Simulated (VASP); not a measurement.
Run report: TiB2, geometry relaxation (part 2 of 3)

Continued. System: TiB2 (P6/mmm, 3 atoms in the cell). Method: Kohn-Sham DFT of a periodic cell, PBE, VASP PAW PBE potentials, recommended, no spin polarisation (VASP 6.6.1); cutoff 250 eV, 15×15×14 k-mesh, Gaussian smearing of 0.1 eV. The structure derives from an entry of the Crystallography Open Database.

Geometry of the input (Å; fractional positions):
```
3.0292  0.0000  0.0000
-1.5146  2.6234  0.0000
0.0000  0.0000  3.2284
Ti 0.0000  0.0000  0.0000
B  0.3333  0.6667  0.5000
B  0.6667  0.3333  0.5000
```

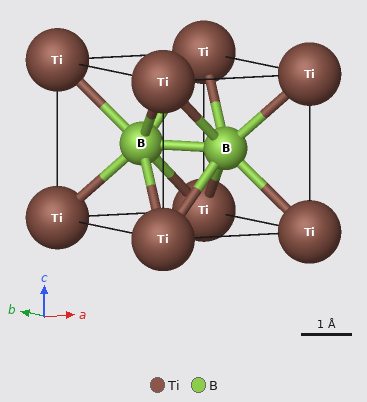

*The starting structure (ball-and-stick view of the cell of the calculation, seen at an oblique angle). An atom can appear more than once, as a periodic image.*

## Parts of OUTCAR, continued
```
 Subroutine IBZKPT returns following result:
 ===========================================

 Found    216 irreducible k-points:

 Following reciprocal coordinates:
            Coordinates               Weight
  0.000000  0.000000  0.000000      1.000000
  0.066667  0.000000  0.000000      6.000000
  0.133333  0.000000  0.000000      6.000000
  0.200000  0.000000  0.000000      6.000000
  0.266667  0.000000  0.000000      6.000000
  0.333333 -0.000000  0.000000      6.000000
  0.400000  0.000000  0.000000      6.000000
  0.466667 -0.000000  0.000000      6.000000
  0.066667  0.066667  0.000000      6.000000
  0.133333  0.066667  0.000000     12.000000
  0.200000  0.066667  0.000000     12.000000
  0.266667  0.066667  0.000000     12.000000
  0.333333  0.066667  0.000000     12.000000
  0.400000  0.066667  0.000000     12.000000
  0.466667  0.066667  0.000000      6.000000
  0.133333  0.133333  0.000000      6.000000
  0.200000  0.133333  0.000000     12.000000
  0.266667  0.133333  0.000000     12.000000
  0.333333  0.133333  0.000000     12.000000
  0.400000  0.133333  0.000000     12.000000
  0.200000  0.200000  0.000000      6.000000
  0.266667  0.200000  0.000000     12.000000
  0.333333  0.200000  0.000000     12.000000
  0.400000  0.200000  0.000000      6.000000
 [... further k-points ...]
   k-points           NKPTS =    216   k-points in BZ     NKDIM =    216   number of bands    NBANDS=     13
   number of dos      NEDOS =    301   number of ions     NIONS =      3
   total plane-waves  NPLWV =   4608
   dimension x,y,z NGX =    16 NGY =   16 NGZ =   18
   dimension x,y,z NGXF=    32 NGYF=   32 NGZF=   36
   ions per type =               1   2
   NGX,Y,Z   is equivalent  to a cutoff of   8.78,  8.78,  9.27 a.u.
   NGXF,Y,Z  is equivalent  to a cutoff of  17.56, 17.56, 18.54 a.u.
 SYSTEM =  unknown system
   PREC   = accura    normal or accurate (medium, high low for compatibility)
   ISTART =      0    job   : 0-new  1-cont  2-samecut
   ICHARG =      2    charge: 1-file 2-atom 10-const
   ISPIN  =      1    spin polarized calculation?
   LNONCOLLINEAR =      F non collinear calculations
   LSORBIT =      F    spin-orbit coupling
   LASPH  =      T    aspherical Exc in radial PAW
   ENCUT  =  250.0 eV  18.37 Ry    4.29 a.u.   3.91  3.91  4.16*2*pi/ulx,y,z
   NELM   =     80;   NELMIN=  2; NELMDL= -5     # of ELM steps
   EDIFF  = 0.1E-06   stopping-criterion for ELM
   LREAL  =      F    real-space projection
   EDIFFG = -.2E-02   stopping-criterion for IOM
   NSW    =     80    number of steps for IOM
   IBRION =      2    ionic relax: 0-MD 1-quasi-New 2-CG
   NFREE  =      1    steps in history (QN), initial steepest desc. (CG)
   ISIF   =      3    stress and relaxation
   ISYM   =      2    0-nonsym 1-usesym 2-fastsym
   POTIM  = 0.5000    time-step for ionic-motion
   TEBEG  =    0.0;   TEEND  =   0.0 temperature during run
   PSTRESS=    0.0 pullay stress
   NELECT =      18.0000    total number of electrons
   NUPDOWN=      -1.0000    fix difference up-down
   EMIN   =  10.00;   EMAX   =-10.00  energy-range for DOS
   EFERMI =   0.00;   METHOD = LEGACY
   ISMEAR =     0;   SIGMA  =   0.10  broadening in eV -4-tet -1-fermi 0-gaus
   EFERMI_NEDOS =   21; number of points for ismear=-14 and -15
   IALGO  =     38    algorithm
   IMIX   =      4    mixing-type and parameters
     AMIX     =   0.40;   BMIX     =  1.00
     AMIX_MAG =   1.60;   BMIX_MAG =  1.00
  volume/ion in A,a.u.               =       8.55        57.71
  Fermi-wavevector in a.u.,A,eV,Ry     =   1.454703  2.748990 28.792122  2.116161
  Thomas-Fermi vector in A             =   2.571823
   LORBIT       =      0    0 simple, 1 ext, 2 COOP (PROOUT), +10 PAW based schemes
   GGA     = PE    functional components
   LHFCALC =     F    Hartree Fock is set to
   AEXX    =    0.0000 exact exchange contribution
   IVDW    =     0    specifies the selected vdW correction
   LEPSILON=     F    determine dielectric tensor
   LRPA    =     F    only Hartree local field effects (RPA)
 conjugate gradient relaxation of ions
 non-spin polarized calculation
 Gauss-broadening in eV      SIGMA  =   0.10
  energy-cutoff  :      250.00
  volume of cell :       25.66
 maximum number of plane-waves:       240
 NGX is ok and might be reduce to    16
   NGX =  7   NGY =  7   NGZ =  9

--------------------------------------- Ionic step        1  -------------------------------------------

 number of electron      17.9999977 magnetization

 Free energy of the ion-electron system (eV)
  ---------------------------------------------------
  ext. energy  EPLUGINS =         0.00000000
  ---------------------------------------------------
  free energy    TOTEN  =       -24.30326809 eV

  energy without entropy =      -24.30140872  energy(sigma->0) =      -24.30233840

------------------------ aborting loop because EDIFF is reached ----------------------------------------

  FORCE on cell =-STRESS in cart. coord.  units (eV):
  Direction    XX          YY          ZZ          XY          YZ          ZX
  --------------------------------------------------------------------------------------
  -------------------------------------------------------------------------------------
  Total       -1.1025042     -1.1025042     -1.3156386      0.0000000      0.0000000     -0.0000000
  in kB      -68.8520673    -68.8520672    -82.1624406      0.0000000      0.0000000     -0.0000000
  external PRESSURE =     -73.2888584 kB  Pullay stress =       0.0000000 kB

 VOLUME and BASIS-vectors are now :
 -----------------------------------------------------------------------------
  energy-cutoff  :      250.00
  volume of cell :       25.66
      direct lattice vectors                 reciprocal lattice vectors
     3.029200000  0.000000000  0.000000000     0.330120164  0.190594966  0.000000000
    -1.514600000  2.623364150  0.000000000     0.000000000  0.381189931  0.000000000
     0.000000000  0.000000000  3.228400000     0.000000000  0.000000000  0.309750960

 POSITION                                       TOTAL-FORCE (eV/Angst)
 -----------------------------------------------------------------------------------
      0.00000      0.00000      0.00000         0.000000      0.000000      0.000000
     -0.00000      1.74891      1.61420         0.000000      0.000000     -0.000000
      1.51460      0.87445      1.61420        -0.000000      0.000000      0.000000
 -----------------------------------------------------------------------------------
    total drift:                               -0.000000      0.000000     -0.000000

  FREE ENERGIE OF THE ION-ELECTRON SYSTEM (eV)
  ---------------------------------------------------
  free  energy   TOTEN  =       -24.3032680864 eV

  energy  without entropy=      -24.3014087228  energy(sigma->0) =      -24.30233840

--------------------------------------- Ionic step        2  -------------------------------------------

 number of electron      17.9999978 magnetization

------------------------ aborting loop because EDIFF is reached ----------------------------------------

  FORCE on cell =-STRESS in cart. coord.  units (eV):
  Direction    XX          YY          ZZ          XY          YZ          ZX
  --------------------------------------------------------------------------------------
  -------------------------------------------------------------------------------------
  Total        1.7721000      1.7721000      1.2868848      0.0000000     -0.0000000      0.0000000
  in kB      117.1788721    117.1788718     85.0943527      0.0000000     -0.0000000      0.0000000
  external PRESSURE =     106.4840322 kB  Pullay stress =       0.0000000 kB

 VOLUME and BASIS-vectors are now :
 -----------------------------------------------------------------------------
  energy-cutoff  :      250.00
  volume of cell :       24.23
      direct lattice vectors                 reciprocal lattice vectors
     2.975494575  0.000000000 -0.000000000     0.336078583  0.194035060  0.000000000
    -1.487747288  2.576853888  0.000000000    -0.000000000  0.388070121 -0.000000000
    -0.000000000  0.000000000  3.160097926     0.000000000 -0.000000000  0.316445890

 POSITION                                       TOTAL-FORCE (eV/Angst)
 -----------------------------------------------------------------------------------
      0.00000      0.00000      0.00000        -0.000000      0.000000      0.000000
     -0.00000      1.71790      1.58005         0.000000      0.000000      0.000000
      1.48775      0.85895      1.58005        -0.000000     -0.000000     -0.000000
 -----------------------------------------------------------------------------------
    total drift:                               -0.000000      0.000000     -0.000000

  FREE ENERGIE OF THE ION-ELECTRON SYSTEM (eV)
  ---------------------------------------------------
  free  energy   TOTEN  =       -24.2923983081 eV

  energy  without entropy=      -24.2906605093  energy(sigma->0) =      -24.29152941

--------------------------------------- Ionic step        3  -------------------------------------------

 number of electron      17.9999972 magnetization

------------------------ aborting loop because EDIFF is reached ----------------------------------------

  FORCE on cell =-STRESS in cart. coord.  units (eV):
  Direction    XX          YY          ZZ          XY          YZ          ZX
  --------------------------------------------------------------------------------------
  -------------------------------------------------------------------------------------
  Total        0.1156295      0.1156295     -0.2155179      0.0000000      0.0000000      0.0000000
  in kB        7.4010359      7.4010359    -13.7945411      0.0000000      0.0000000      0.0000000
  external PRESSURE =       0.3358435 kB  Pullay stress =       0.0000000 kB

 VOLUME and BASIS-vectors are now :
 -----------------------------------------------------------------------------
  energy-cutoff  :      250.00
  volume of cell :       25.03
      direct lattice vectors                 reciprocal lattice vectors
     3.005952936  0.000000000 -0.000000000     0.332673206  0.192068965  0.000000000
    -1.502976468  2.603231602  0.000000000    -0.000000000  0.384137930 -0.000000000
    -0.000000000  0.000000000  3.198834594     0.000000000 -0.000000000  0.312613851

 POSITION                                       TOTAL-FORCE (eV/Angst)
 -----------------------------------------------------------------------------------
      0.00000      0.00000      0.00000         0.000000      0.000000     -0.000000
     -0.00000      1.73549      1.59942        -0.000000      0.000000      0.000000
      1.50298      0.86774      1.59942         0.000000     -0.000000     -0.000000
 -----------------------------------------------------------------------------------
    total drift:                               -0.000000      0.000000     -0.000000

  FREE ENERGIE OF THE ION-ELECTRON SYSTEM (eV)
  ---------------------------------------------------
  free  energy   TOTEN  =       -24.3179833772 eV

  energy  without entropy=      -24.3161785597  energy(sigma->0) =      -24.31708097

--------------------------------------- Ionic step        4  -------------------------------------------

 number of electron      17.9999972 magnetization

------------------------ aborting loop because EDIFF is reached ----------------------------------------

  FORCE on cell =-STRESS in cart. coord.  units (eV):
  Direction    XX          YY          ZZ          XY          YZ          ZX
  --------------------------------------------------------------------------------------
  -------------------------------------------------------------------------------------
  Total        0.1384778      0.1384778     -0.1952879      0.0000000      0.0000000      0.0000000
  in kB        8.8678555      8.8678555    -12.5058681      0.0000000      0.0000000      0.0000000
  external PRESSURE =       1.7432810 kB  Pullay stress =       0.0000000 kB

 VOLUME and BASIS-vectors are now :
 -----------------------------------------------------------------------------
  energy-cutoff  :      250.00
  volume of cell :       25.02
      direct lattice vectors                 reciprocal lattice vectors
     3.005487995  0.000000000 -0.000000000     0.332724670  0.192098678  0.000000000
    -1.502743997  2.602828951  0.000000000    -0.000000000  0.384197356 -0.000000000
    -0.000000000  0.000000000  3.198243286     0.000000000 -0.000000000  0.312671648

 POSITION                                       TOTAL-FORCE (eV/Angst)
 -----------------------------------------------------------------------------------
      0.00000      0.00000      0.00000         0.000000      0.000000      0.000000
     -0.00000      1.73522      1.59912         0.000000     -0.000000     -0.000000
      1.50274      0.86761      1.59912        -0.000000      0.000000      0.000000
 -----------------------------------------------------------------------------------
    total drift:                               -0.000000      0.000000     -0.000000

  FREE ENERGIE OF THE ION-ELECTRON SYSTEM (eV)
  ---------------------------------------------------
  free  energy   TOTEN  =       -24.3179818759 eV

  energy  without entropy=      -24.3161781183  energy(sigma->0) =      -24.31708000

--------------------------------------- Ionic step        5  -------------------------------------------

 number of electron      17.9999970 magnetization

------------------------ aborting loop because EDIFF is reached ----------------------------------------
```

(Continued in part 3 of 3.)

Run time: the PBE cell relaxation behind this (3 atoms in its input) took 1.7 min (wall time) on one MPI rank of Intel Xeon Platinum 8259CL (Skylake/Cascade Lake). Command: `mpirun -np 1 vasp_std > vasp.out`. The host was shared with other jobs.

Checking the settings:

There is a fault in the input of the VASP run above. ENCUT = 250 eV lies below the default cutoff (ENMAX) of the B potential. An incomplete basis shows most in the stress, where it acts as a false pressure (Pulay stress), and so also in a relaxed cell. The usual choice for stresses is about 1.3 times the largest ENMAX.

The run was repeated with this line in the INCAR, all else as before:

```
ENCUT = 420
```

|  | first run | second run |
| --- | --- | --- |
| relaxed volume per atom (Å³) | 8.34 | 8.55 |
| relaxed length of the first cell vector (Å) | 3.010 | 3.032 |
| relaxed length of the third cell vector (Å) | 3.189 | 3.224 |

With the change the relaxed volume per atom grows by 0.21 Å³ (2.5 %). As far as this setting goes, the second run's values are the better ones. The other settings and the input cell are as before, and weren't tested.

Both runs used VASP 6.6.1, the later one in a build with local bug fixes that don't change this comparison. The second took 67 s on one core of an Intel Xeon 6975P-C, on a shared host.
